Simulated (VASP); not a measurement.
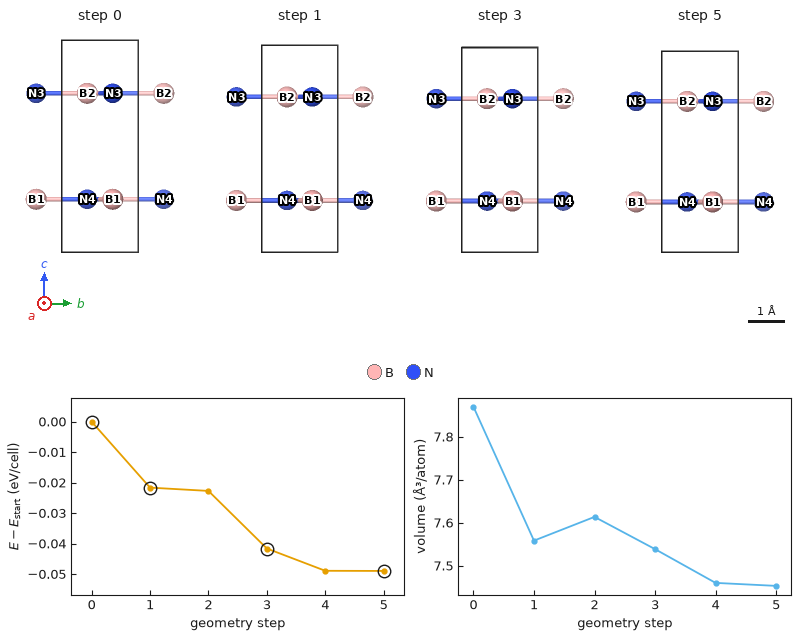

Frames of a relaxation of a crystal of BN (set up in P6_3/mmc), marked on the history of the run. Style: ball-and-stick. Shown: the cell of the calculation, along the a axis.

The run lets cell and atoms move.

Computed with Kohn-Sham DFT of a periodic cell, LDA, VASP PAW LDA potentials, recommended (VASP 6.6.1).

The input:
```
  ALGO = Normal
  EDIFF = 1E-7
  EDIFFG = -0.002
  ENCUT = 350
  GGA = CA
  IBRION = 2
  ISIF = 3
  ISMEAR = 0
  LASPH = True
  LCHARG = False
  LREAL = False
  LWAVE = False
  NELM = 60
  NSW = 80
  PREC = Accurate
  SIGMA = 0.02
```

Command:
```bash
cat potpaw_LDA.64/B/POTCAR potpaw_LDA.64/N/POTCAR > POTCAR
mpirun -np 1 vasp_std > vasp.out
```

Q: What happens along the run?

A: The energy falls by 49.0 meV per cell of the calculation in 5 geometry steps. All forces vanish by symmetry, so only the cell relaxes. The pressure goes from −5.64 to 0.00 GPa. The atoms keep their places relative to the cell (all moves are under 0.005 Å). The volume changes by −5.3 %, with a = b 2.475 → 2.472 Å (−0.1 %), c 5.932 → 5.632 Å (−5.1 %). The space group stays P6_3/mmc (No. 194). It ran on 1 thread of Intel(R) Xeon(R) 6975P-C (Granite Rapids), with other jobs on the host. From step 0 to 1: volume −4.0 %, energy −21.6 meV per cell of the calculation. From step 1 to 3: volume −0.3 %, energy −20.0 meV per cell of the calculation. From step 3 to 5: volume −1.1 %, energy −7.4 meV per cell of the calculation.

```json
{"step": "0", "E − E(0), meV/atom": "0.00", "pressure, GPa": "-5.64", "volume, Å³/atom": "7.870"}
{"step": "1", "E − E(0), meV/atom": "-5.41", "pressure, GPa": "5.07", "volume, Å³/atom": "7.558"}
{"step": "2", "E − E(0), meV/atom": "-5.68", "pressure, GPa": "3.07", "volume, Å³/atom": "7.614"}
{"step": "3", "E − E(0), meV/atom": "-10.40", "pressure, GPa": "1.61", "volume, Å³/atom": "7.539"}
{"step": "4", "E − E(0), meV/atom": "-12.23", "pressure, GPa": "0.13", "volume, Å³/atom": "7.460"}
{"step": "5", "E − E(0), meV/atom": "-12.24", "pressure, GPa": "0.00", "volume, Å³/atom": "7.453"}
```

The LDA cell relaxation behind this (4 atoms in its input) took 9 s of wall time on one MPI rank of Intel Xeon 6975P-C (Granite Rapids). The machine was shared with other jobs.

Checking the settings:

A setting needs another look in the VASP run above. ENCUT = 350 eV lies below the default cutoff (ENMAX) of the N potential. An incomplete basis shows most in the stress, where it acts as a false pressure (Pulay stress), and so also in a relaxed cell. The usual choice for stresses is about 1.3 times the largest ENMAX.

The run was repeated with this line in the INCAR, and nothing else changed:

```
ENCUT = 520
```

|  | first run | second run |
| --- | --- | --- |
| relaxed volume per atom (Å³) | 7.45 | 8.52 |
| relaxed length of the first cell vector (Å) | 2.472 | 2.491 |
| relaxed length of the third cell vector (Å) | 5.632 | 6.348 |
| gap on the k mesh (eV) | 4.02 | 4.19 |

With the change the relaxed volume per atom grows by 1.07 Å³ (14 %) and the gap rises by 0.17 eV. As far as this setting goes, the second run's values are the better ones. But the second run ends far from its input cell, whose plane waves it kept, so it should be relaxed again from there. The other settings and the input cell are as before, and weren't tested.

Both runs used VASP 6.6.1, the later one in a build with local bug fixes that don't change this comparison. The second took 24 s on one core of an Intel Xeon 6975P-C, on a shared host.
